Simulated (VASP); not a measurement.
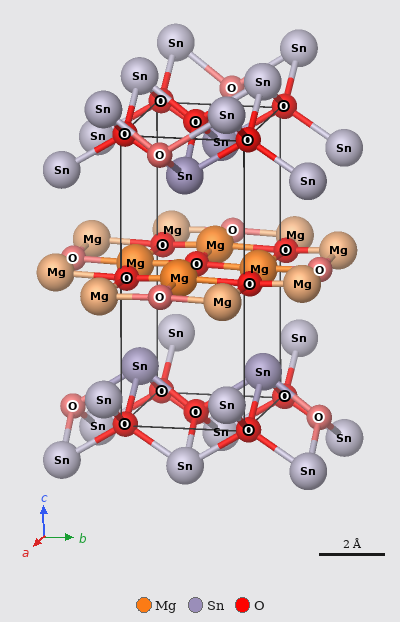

*The starting structure (ball-and-stick view of the cell of the calculation, set on other vectors, seen slightly off an axis; neighbours outside the cell are drawn fainter). An atom can appear more than once, as a periodic image.*

# Geometry relaxation of MgSnO₂ (part 1 of 4)

The run: geometry relaxation of MgSnO₂ (8 atoms in the cell). Method and program: Kohn-Sham DFT of a periodic cell, PBE, VASP PAW PBE potentials, recommended, no spin polarisation (VASP 6.6.1).

The structure was built on a prototype by a generator; it need not be a known phase.

### OSZICAR
```
N       E                     dE             d eps       ncg     rms          rms(c)
DAV:   1     0.617790139900E+03    0.61779E+03   -0.26437E+04  1369   0.205E+03
DAV:   2     0.586152763592E+02   -0.55917E+03   -0.54592E+03  1480   0.554E+02
DAV:   3    -0.480900115087E+02   -0.10671E+03   -0.10464E+03  1695   0.209E+02
DAV:   4    -0.540106779174E+02   -0.59207E+01   -0.58971E+01  1513   0.548E+01
DAV:   5    -0.542075550409E+02   -0.19688E+00   -0.19671E+00  1743   0.102E+01    0.175E+01
RMM:   6    -0.436409357634E+02    0.10567E+02   -0.46193E+01  1481   0.289E+01    0.631E+00
RMM:   7    -0.436445583735E+02   -0.36226E-02   -0.70879E+00  1670   0.110E+01    0.412E+00
RMM:   8    -0.435309369583E+02    0.11362E+00   -0.12577E+00  1735   0.459E+00    0.205E+00
RMM:   9    -0.434774819316E+02    0.53455E-01   -0.44650E-01  1632   0.413E+00    0.927E-01
RMM:  10    -0.434532225881E+02    0.24259E-01   -0.15740E-01  1819   0.192E+00    0.331E-01
RMM:  11    -0.434620750547E+02   -0.88525E-02   -0.63137E-02  1690   0.107E+00    0.509E-01
RMM:  12    -0.434572916150E+02    0.47834E-02   -0.18358E-02  1538   0.688E-01    0.112E-01
RMM:  13    -0.434577338719E+02   -0.44226E-03   -0.56487E-03  1898   0.342E-01    0.262E-02
RMM:  14    -0.434578403509E+02   -0.10648E-03   -0.73698E-04  1421   0.146E-01    0.302E-02
RMM:  15    -0.434578464974E+02   -0.61465E-05   -0.30002E-04  1483   0.783E-02    0.606E-03
RMM:  16    -0.434578561870E+02   -0.96896E-05   -0.71232E-05  1281   0.391E-02
   1 F= -.43457856E+02 E0= -.43457856E+02  d E =-.434579E+02
       N       E                     dE             d eps       ncg     rms          rms(c)
DAV:   1    -0.424302010938E+02    0.10276E+01   -0.59807E+02  1481   0.145E+02    0.754E+00
RMM:   2    -0.447360727641E+02   -0.23059E+01   -0.34830E+01  1480   0.318E+01    0.364E+00
RMM:   3    -0.447548205272E+02   -0.18748E-01   -0.33798E+00  1734   0.119E+01    0.303E+00
RMM:   4    -0.446095185966E+02    0.14530E+00   -0.18670E+00  1640   0.757E+00    0.147E+00
RMM:   5    -0.445691358249E+02    0.40383E-01   -0.16006E-01  1800   0.271E+00    0.106E+00
RMM:   6    -0.445774092089E+02   -0.82734E-02   -0.54268E-01  1682   0.277E+00    0.116E+00
RMM:   7    -0.445502721801E+02    0.27137E-01   -0.73818E-02  1654   0.123E+00    0.465E-01
RMM:   8    -0.445531254691E+02   -0.28533E-02   -0.95695E-02  1721   0.115E+00    0.379E-01
RMM:   9    -0.445496993231E+02    0.34261E-02   -0.15396E-02  1582   0.558E-01    0.630E-02
RMM:  10    -0.445499498057E+02   -0.25048E-03   -0.35050E-03  1591   0.257E-01    0.276E-02
RMM:  11    -0.445499726632E+02   -0.22857E-04   -0.48307E-04  1448   0.105E-01    0.955E-03
RMM:  12    -0.445499874683E+02   -0.14805E-04   -0.13626E-04  1339   0.429E-02    0.143E-02
RMM:  13    -0.445499873066E+02    0.16169E-06   -0.72199E-05  1180   0.369E-02
   2 F= -.44549987E+02 E0= -.44549987E+02  d E =-.109213E+01
       N       E                     dE             d eps       ncg     rms          rms(c)
DAV:   1    -0.445691214461E+02   -0.19134E-01   -0.24872E+01  1344   0.294E+01    0.106E+00
RMM:   2    -0.446056452116E+02   -0.36524E-01   -0.56613E-01  1524   0.514E+00    0.548E-01
RMM:   3    -0.446047295719E+02    0.91564E-03   -0.89521E-02  1801   0.226E+00    0.309E-01
RMM:   4    -0.446036457332E+02    0.10838E-02   -0.17316E-02  1821   0.836E-01    0.158E-01
RMM:   5    -0.446036356208E+02    0.10112E-04   -0.41392E-03  1909   0.390E-01    0.507E-02
RMM:   6    -0.446037145689E+02   -0.78948E-04   -0.93016E-04  1771   0.167E-01    0.273E-02
RMM:   7    -0.446037264975E+02   -0.11929E-04   -0.14727E-04  1369   0.736E-02    0.564E-03
RMM:   8    -0.446037297050E+02   -0.32075E-05   -0.39873E-05   944   0.386E-02
   3 F= -.44603730E+02 E0= -.44603730E+02  d E =-.114587E+01
       N       E                     dE             d eps       ncg     rms          rms(c)
DAV:   1    -0.451839677462E+02   -0.58024E+00   -0.54662E+01  1639   0.564E+01    0.483E+00
RMM:   2    -0.448070971190E+02    0.37687E+00   -0.21683E+00  1515   0.107E+01    0.164E+00
RMM:   3    -0.447852074982E+02    0.21890E-01   -0.51161E-01  1693   0.552E+00    0.735E-01
RMM:   4    -0.447782868387E+02    0.69207E-02   -0.14092E-01  1689   0.279E+00    0.323E-01
RMM:   5    -0.447792294744E+02   -0.94264E-03   -0.29010E-02  1802   0.126E+00    0.239E-01
RMM:   6    -0.447798913692E+02   -0.66189E-03   -0.13467E-02  1737   0.746E-01    0.164E-01
RMM:   7    -0.447797049350E+02    0.18643E-03   -0.13132E-03  1837   0.236E-01    0.936E-02
RMM:   8    -0.447795631805E+02    0.14175E-03   -0.19368E-03  1461   0.231E-01    0.442E-02
RMM:   9    -0.447795551152E+02    0.80653E-05   -0.20167E-04  1613   0.830E-02    0.272E-02
RMM:  10    -0.447795445039E+02    0.10611E-04   -0.91468E-05  1201   0.486E-02    0.337E-03
RMM:  11    -0.447795463854E+02   -0.18815E-05   -0.18456E-05   923   0.232E-02
   4 F= -.44779546E+02 E0= -.44779546E+02  d E =-.175817E+00
       N       E                     dE             d eps       ncg     rms          rms(c)
DAV:   1    -0.447825119081E+02   -0.29674E-02   -0.29437E-01  1902   0.445E+00    0.344E-01
RMM:   2    -0.447805373966E+02    0.19745E-02   -0.10879E-02  1514   0.784E-01    0.118E-01
RMM:   3    -0.447804059455E+02    0.13145E-03   -0.26255E-03  1703   0.407E-01    0.506E-02
RMM:   4    -0.447803863814E+02    0.19564E-04   -0.84680E-04  1708   0.212E-01    0.255E-02
RMM:   5    -0.447803890195E+02   -0.26381E-05   -0.13522E-04  1628   0.873E-02    0.177E-02
RMM:   6    -0.447803923458E+02   -0.33262E-05   -0.69222E-05  1106   0.571E-02
   5 F= -.44780392E+02 E0= -.44780392E+02  d E =-.176663E+00
       N       E                     dE             d eps       ncg     rms          rms(c)
DAV:   1    -0.449288187985E+02   -0.14843E+00   -0.25094E+01  1429   0.396E+01    0.253E+00
RMM:   2    -0.448538449482E+02    0.74974E-01   -0.86545E-01  1530   0.734E+00    0.949E-01
RMM:   3    -0.448440604150E+02    0.97845E-02   -0.18864E-01  1633   0.375E+00    0.351E-01
RMM:   4    -0.448446739719E+02   -0.61356E-03   -0.59345E-02  1749   0.178E+00    0.199E-01
RMM:   5    -0.448454431124E+02   -0.76914E-03   -0.11940E-02  1844   0.744E-01    0.185E-01
RMM:   6    -0.448459395852E+02   -0.49647E-03   -0.63645E-03  1617   0.465E-01    0.138E-01
RMM:   7    -0.448455491787E+02    0.39041E-03   -0.90106E-04  1729   0.209E-01    0.973E-02
RMM:   8    -0.448454393608E+02    0.10982E-03   -0.11519E-03  1566   0.197E-01    0.139E-02
RMM:   9    -0.448454580868E+02   -0.18726E-04   -0.18974E-04  1399   0.676E-02    0.211E-02
RMM:  10    -0.448454514160E+02    0.66708E-05   -0.64208E-05  1033   0.462E-02
   6 F= -.44845451E+02 E0= -.44845451E+02  d E =-.650591E-01
       N       E                     dE             d eps       ncg     rms          rms(c)
DAV:   1    -0.448474720747E+02   -0.20140E-02   -0.34615E-01  1772   0.448E+00    0.303E-01
RMM:   2    -0.448462974536E+02    0.11746E-02   -0.11824E-02  1517   0.818E-01    0.108E-01
RMM:   3    -0.448461718081E+02    0.12565E-03   -0.24100E-03  1675   0.406E-01    0.460E-02
RMM:   4    -0.448461521030E+02    0.19705E-04   -0.73991E-04  1718   0.197E-01    0.230E-02
RMM:   5    -0.448461564912E+02   -0.43881E-05   -0.13840E-04  1644   0.831E-02    0.182E-02
RMM:   6    -0.448461581344E+02   -0.16432E-05   -0.81020E-05  1108   0.584E-02
   7 F= -.44846158E+02 E0= -.44846158E+02  d E =-.657658E-01
       N       E                     dE             d eps       ncg     rms          rms(c)
DAV:   1    -0.448544059204E+02   -0.82494E-02   -0.60416E+00  1322   0.158E+01    0.690E-01
RMM:   2    -0.448618520430E+02   -0.74461E-02   -0.15407E-01  1547   0.328E+00    0.359E-01
RMM:   3    -0.448610327927E+02    0.81925E-03   -0.30768E-02  1737   0.141E+00    0.163E-01
RMM:   4    -0.448611608005E+02   -0.12801E-03   -0.75320E-03  1846   0.597E-01    0.104E-01
RMM:   5    -0.448612149223E+02   -0.54122E-04   -0.12171E-03  1843   0.240E-01    0.305E-02
RMM:   6    -0.448612272229E+02   -0.12301E-04   -0.30272E-04  1611   0.108E-01    0.129E-02
RMM:   7    -0.448612321942E+02   -0.49712E-05   -0.67340E-05  1270   0.521E-02
   8 F= -.44861232E+02 E0= -.44861232E+02  d E =-.150741E-01
       N       E                     dE             d eps       ncg     rms          rms(c)
DAV:   1    -0.448614709593E+02   -0.24374E-03   -0.19112E-01  1587   0.280E+00    0.123E-01
RMM:   2    -0.448616855610E+02   -0.21460E-03   -0.48314E-03  1546   0.577E-01    0.632E-02
RMM:   3    -0.448616647242E+02    0.20837E-04   -0.10022E-03  1764   0.254E-01    0.305E-02
RMM:   4    -0.448616662083E+02   -0.14841E-05   -0.22824E-04  1689   0.106E-01    0.183E-02
RMM:   5    -0.448616675377E+02   -0.13294E-05   -0.38462E-05  1279   0.475E-02
   9 F= -.44861668E+02 E0= -.44861668E+02  d E =-.155094E-01
       N       E                     dE             d eps       ncg     rms          rms(c)
DAV:   1    -0.448661626957E+02   -0.44965E-02   -0.12203E+00  1335   0.754E+00    0.447E-01
RMM:   2    -0.448663060691E+02   -0.14337E-03   -0.34347E-02  1555   0.155E+00    0.240E-01
RMM:   3    -0.448655219319E+02    0.78414E-03   -0.97151E-03  1704   0.805E-01    0.769E-02
RMM:   4    -0.448657167634E+02   -0.19483E-03   -0.27455E-03  1881   0.347E-01    0.729E-02
RMM:   5    -0.448657392759E+02   -0.22513E-04   -0.31162E-04  1795   0.128E-01    0.388E-02
RMM:   6    -0.448657415038E+02   -0.22279E-05   -0.85645E-05  1379   0.604E-02
  10 F= -.44865742E+02 E0= -.44865742E+02  d E =-.407397E-02
       N       E                     dE             d eps       ncg     rms          rms(c)
DAV:   1    -0.448665338028E+02   -0.79453E-03   -0.33339E-01  1447   0.395E+00    0.230E-01
RMM:   2    -0.448665762927E+02   -0.42490E-04   -0.93520E-03  1545   0.804E-01    0.124E-01
RMM:   3    -0.448663689027E+02    0.20739E-03   -0.26732E-03  1702   0.417E-01    0.413E-02
RMM:   4    -0.448664213484E+02   -0.52446E-04   -0.72275E-04  1874   0.176E-01    0.381E-02
RMM:   5    -0.448664279139E+02   -0.65654E-05   -0.82585E-05  1446   0.667E-02
  11 F= -.44866428E+02 E0= -.44866428E+02  d E =-.476038E-02
       N       E                     dE             d eps       ncg     rms          rms(c)
DAV:   1    -0.448873063903E+02   -0.20885E-01   -0.11918E+00  1948   0.949E+00    0.903E-01
RMM:   2    -0.448704341640E+02    0.16872E-01   -0.64384E-02  1509   0.189E+00    0.286E-01
RMM:   3    -0.448693060357E+02    0.11281E-02   -0.14907E-02  1714   0.954E-01    0.132E-01
RMM:   4    -0.448689964261E+02    0.30961E-03   -0.46203E-03  1627   0.492E-01    0.590E-02
RMM:   5    -0.448689838648E+02    0.12561E-04   -0.83878E-04  1740   0.215E-01    0.381E-02
RMM:   6    -0.448689800167E+02    0.38482E-05   -0.28056E-04  1584   0.109E-01    0.240E-02
RMM:   7    -0.448689799341E+02    0.82552E-07   -0.52663E-05  1196   0.559E-02
  12 F= -.44868980E+02 E0= -.44868980E+02  d E =-.255202E-02
       N       E                     dE             d eps       ncg     rms          rms(c)
DAV:   1    -0.448701845911E+02   -0.12046E-02   -0.64290E-02  2029   0.215E+00    0.218E-01
RMM:   2    -0.448691955253E+02    0.98907E-03   -0.38931E-03  1497   0.445E-01    0.652E-02
RMM:   3    -0.448691434195E+02    0.52106E-04   -0.83512E-04  1714   0.220E-01    0.315E-02
RMM:   4    -0.448691242472E+02    0.19172E-04   -0.27414E-04  1611   0.117E-01    0.155E-02
RMM:   5    -0.448691223556E+02    0.18916E-05   -0.55871E-05  1214   0.544E-02
  13 F= -.44869122E+02 E0= -.44869122E+02  d E =-.269444E-02
       N       E                     dE             d eps       ncg     rms          rms(c)
DAV:   1    -0.448737021950E+02   -0.45779E-02   -0.94381E-01  1535   0.630E+00    0.434E-01
RMM:   2    -0.448713450782E+02    0.23571E-02   -0.24081E-02  1534   0.126E+00    0.184E-01
RMM:   3    -0.448711970146E+02    0.14806E-03   -0.81876E-03  1782   0.659E-01    0.895E-02
RMM:   4    -0.448711300823E+02    0.66932E-04   -0.12698E-03  1777   0.256E-01    0.484E-02
RMM:   5    -0.448711227933E+02    0.72890E-05   -0.26713E-04  1767   0.112E-01    0.250E-02
RMM:   6    -0.448711269933E+02   -0.42000E-05   -0.93240E-05  1368   0.574E-02
  14 F= -.44871127E+02 E0= -.44871127E+02  d E =-.200464E-02
       N       E                     dE             d eps       ncg     rms          rms(c)
DAV:   1    -0.448721068957E+02   -0.98410E-03   -0.17393E-01  1651   0.268E+00    0.186E-01
RMM:   2    -0.448716631655E+02    0.44373E-03   -0.44618E-03  1530   0.534E-01    0.780E-02
RMM:   3    -0.448716389004E+02    0.24265E-04   -0.14740E-03  1790   0.278E-01    0.390E-02
RMM:   4    -0.448716257019E+02    0.13199E-04   -0.25412E-04  1704   0.114E-01    0.202E-02
RMM:   5    -0.448716238890E+02    0.18129E-05   -0.48217E-05  1191   0.496E-02
  15 F= -.44871624E+02 E0= -.44871624E+02  d E =-.250153E-02
       N       E                     dE             d eps       ncg     rms          rms(c)
DAV:   1    -0.448738513299E+02   -0.22256E-02   -0.69547E-01  1550   0.539E+00    0.365E-01
RMM:   2    -0.448720995182E+02    0.17518E-02   -0.16612E-02  1535   0.106E+00    0.156E-01
RMM:   3    -0.448719479984E+02    0.15152E-03   -0.55346E-03  1764   0.549E-01    0.736E-02
RMM:   4    -0.448719024701E+02    0.45528E-04   -0.94869E-04  1764   0.222E-01    0.377E-02
RMM:   5    -0.448719016225E+02    0.84754E-06   -0.20437E-04  1737   0.964E-02    0.214E-02
RMM:   6    -0.448719050064E+02   -0.33838E-05   -0.70617E-05  1275   0.509E-02
  16 F= -.44871905E+02 E0= -.44871905E+02  d E =-.278265E-02
       N       E                     dE             d eps       ncg     rms          rms(c)
DAV:   1    -0.448775464659E+02   -0.56448E-02   -0.80343E-01  1467   0.593E+00    0.486E-01
RMM:   2    -0.448739018567E+02    0.36446E-02   -0.21231E-02  1543   0.123E+00    0.236E-01
RMM:   3    -0.448731755239E+02    0.72633E-03   -0.89055E-03  1791   0.655E-01    0.104E-01
RMM:   4    -0.448730556133E+02    0.11991E-03   -0.12469E-03  1838   0.245E-01    0.540E-02
RMM:   5    -0.448730492048E+02    0.64085E-05   -0.28084E-04  1741   0.106E-01    0.245E-02
RMM:   6    -0.448730520548E+02   -0.28500E-05   -0.65802E-05  1247   0.509E-02
  17 F= -.44873052E+02 E0= -.44873052E+02  d E =-.114705E-02
       N       E                     dE             d eps       ncg     rms          rms(c)
DAV:   1    -0.448733008210E+02   -0.25162E-03   -0.33271E-02  1694   0.120E+00    0.984E-02
RMM:   2    -0.448731577730E+02    0.14305E-03   -0.97685E-04  1545   0.256E-01    0.475E-02
RMM:   3    -0.448731342075E+02    0.23566E-04   -0.40821E-04  1840   0.138E-01    0.236E-02
RMM:   4    -0.448731279898E+02    0.62177E-05   -0.51383E-05  1376   0.508E-02
  18 F= -.44873128E+02 E0= -.44873128E+02  d E =-.122298E-02
       N       E                     dE             d eps       ncg     rms          rms(c)
DAV:   1    -0.448759039809E+02   -0.27698E-02   -0.27598E-01  1686   0.385E+00    0.314E-01
RMM:   2    -0.448741264515E+02    0.17775E-02   -0.81779E-03  1540   0.717E-01    0.131E-01
RMM:   3    -0.448738796535E+02    0.24680E-03   -0.24096E-03  1712   0.370E-01    0.601E-02
RMM:   4    -0.448738304260E+02    0.49228E-04   -0.81718E-04  1600   0.207E-01    0.246E-02
RMM:   5    -0.448738310124E+02   -0.58647E-06   -0.16902E-04  1720   0.940E-02    0.177E-02
RMM:   6    -0.448738303816E+02    0.63087E-06   -0.40854E-05  1076   0.458E-02
  19 F= -.44873830E+02 E0= -.44873830E+02  d E =-.702392E-03
       N       E                     dE             d eps       ncg     rms          rms(c)
DAV:   1    -0.448738722644E+02   -0.41252E-04   -0.37258E-03  1948   0.448E-01    0.344E-02
RMM:   2    -0.448738514797E+02    0.20785E-04   -0.10520E-04  1553   0.807E-02    0.150E-02
RMM:   3    -0.448738478720E+02    0.36077E-05   -0.33009E-05   987   0.418E-02
  20 F= -.44873848E+02 E0= -.44873848E+02  d E =-.719882E-03
       N       E                     dE             d eps       ncg     rms          rms(c)
DAV:   1    -0.448753641179E+02   -0.15126E-02   -0.30442E-01  1510   0.394E+00    0.270E-01
RMM:   2    -0.448745786682E+02    0.78545E-03   -0.86597E-03  1548   0.754E-01    0.128E-01
RMM:   3    -0.448742787979E+02    0.29987E-03   -0.21393E-03  1640   0.379E-01    0.448E-02
RMM:   4    -0.448742763904E+02    0.24075E-05   -0.64433E-04  1708   0.185E-01    0.178E-02
RMM:   5    -0.448742887608E+02   -0.12370E-04   -0.14415E-04  1646   0.849E-02    0.159E-02
RMM:   6    -0.448742906021E+02   -0.18413E-05   -0.21815E-05   843   0.376E-02
  21 F= -.44874291E+02 E0= -.44874291E+02  d E =-.442730E-03
```

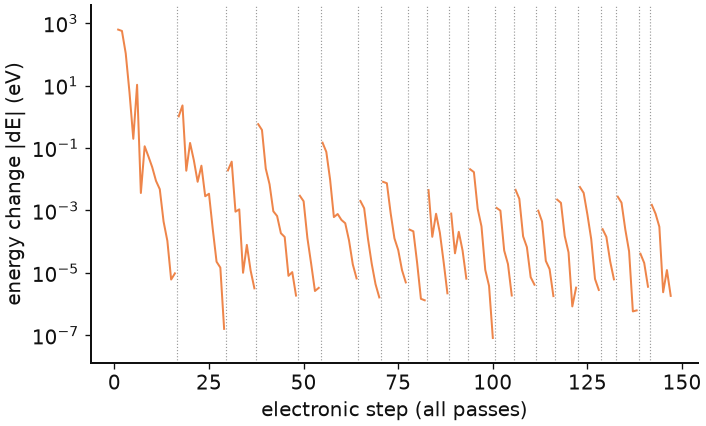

*Convergence of the self-consistent field: energy change |dE| against the electronic step. Each stretch between dotted lines is the SCF of one geometry step of a relaxation.*

The 21 ionic steps take 3 to 16 electronic steps each. The density is held fixed in the first few steps, and dE rises again when its update begins.

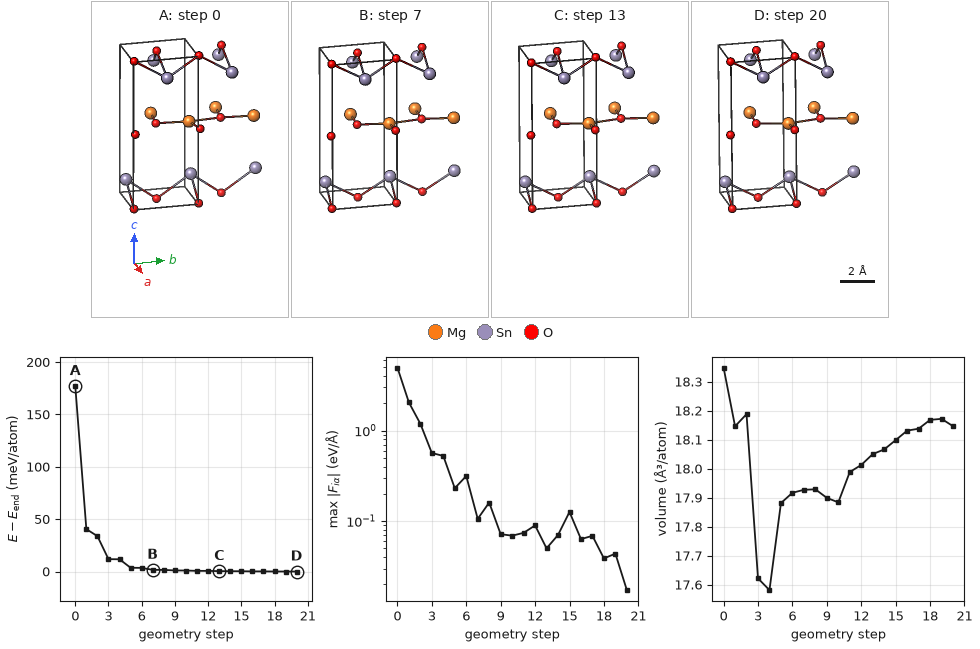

*Frames of the relaxation (ball-and-stick view of the cell of the calculation, set on other vectors, repeated 1 × 2 × 1, seen slightly off an axis) above the curves, on which the letters mark them (steps are counted from 0).*

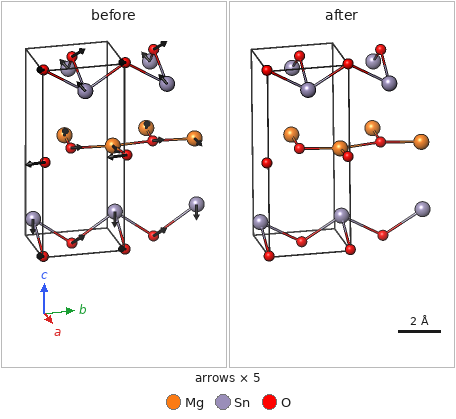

*Before (left) and after (right) the relaxation, at one scale (ball-and-stick view of the cell of the calculation, set on other vectors, repeated 1 × 2 × 1, seen slightly off an axis). The black arrows give the displacements (without the part carried along by the change of the cell), magnified 5 times.*

The largest move relative to the cell is that of O6, 0.22 Å. By element the largest moves are O 0.22 Å, Sn 0.16 Å, Mg 0.13 Å. Cell: a 3.975 → 3.959 Å (−0.4 %), b 3.982 → 3.959 Å (−0.6 %), c 9.285 → 9.264 Å (−0.2 %), α 87.8° → 89.2°, β 89.8° → 89.4°, γ 88.7° → 90.0°. Volume −1.1 %. Among the contacts that change: Sn3–O7 2.557 → 2.273 Å, Mg2–O6 2.245 → 1.985 Å, Mg2–O5 2.177 → 1.984 Å, Sn3–O8 2.448 → 2.279 Å. Among the angles that change: Mg1–O6–Mg2 105.9° → 90.3°, O5–Mg1–O6 101.6° → 89.6°, Mg1–O6–Mg2 78.7° → 90.4°. The space group stays P1 (No. 1). Over 20 geometry steps the energy falls by 177 meV per atom. Largest force component: 4.9 eV/Å at the start, 0.017 eV/Å at the end. (Atoms are counted from 1 in the order of the input.)

### Parts of OUTCAR
```
EDIFF = 1E-5
   EDIFFG = -0.03
   ENCUT = 520
   GGA = PE
   IBRION = 2
   ISIF = 3
   ISMEAR = 0
   ISYM = 0
   LASPH = True
   LREAL = Auto
   NELM = 80
   NSW = 110
   PREC = Normal

 ion  position               nearest neighbor table
   1  0.034  0.483  0.500-   6 1.95   5 1.96   5 2.03   6 2.07   2 2.73   2 2.74   2 2.84   2 2.96
                             3 3.31
   2  0.526  0.012  0.519-   6 1.76   5 1.81   5 2.18   6 2.25   1 2.73   1 2.74   1 2.84   1 2.96
                             4 3.29
   3  0.004  0.466  0.143-   7 2.25   8 2.34   8 2.45   7 2.56   1 3.31   4 3.68   4 3.72
   4  0.480  0.004  0.873-   8 2.29   7 2.30   7 2.33   8 2.36   2 3.29   3 3.68   3 3.72
   5  0.543  0.466  0.505-   2 1.81   1 1.96   1 2.03   2 2.18
   6  0.963  0.966  0.505-   2 1.76   1 1.95   1 2.07   2 2.25
   7  0.538  0.500  0.999-   3 2.25   4 2.30   4 2.33   3 2.56
   8  0.980  0.950  1.000-   4 2.29   3 2.34   4 2.36   3 2.45

IMPORTANT INFORMATION: All symmetrisations will be switched off!
NOSYMM: (Re-)initialisation of all symmetry stuff for point group C_1.
```

Cost: the PBE cell relaxation behind this (8 atoms in its input) needed 6.5 min (wall time) on one MPI rank of Intel Xeon Platinum 8488C (Sapphire Rapids). Command: `mpirun -np 1 vasp_std > vasp.out`. The host was shared with other jobs, which can slow a run.

Refining the calculation:

The output of the VASP run above holds a warning:

```
You have a (more or less) 'small supercell' and for smaller cells
it is recommended to use the reciprocal-space projection scheme!
The real-space optimization is not efficient for small cells and it
is also less accurate ...
Therefore, set LREAL=.FALSE. in the INCAR file.
```

LREAL = Auto evaluates the projectors on a real-space grid. That approximation is meant to save time in large cells, and LREAL = .FALSE. avoids its error.

The run was repeated with this line in the INCAR, all else as before:

```
LREAL = .FALSE.
```

The warning no longer appears.

|  | first run | second run |
| --- | --- | --- |
| energy per atom, σ → 0 (eV) | -5.6093 | -5.6090 |
| relaxed length of the first cell vector (Å) | 3.959 | 3.957 |
| relaxed length of the second cell vector (Å) | 3.959 | 3.960 |
| relaxed length of the third cell vector (Å) | 9.264 | 9.273 |

Here the values hardly move, which could only be known by checking. The table's cell vectors are those of the input file, which needn't be the axes named or drawn above.

Both runs used VASP 6.6.1, the later one in a build with local bug fixes. The second took 8.5 min on one core of an Intel Xeon 6975P-C, on a shared host.
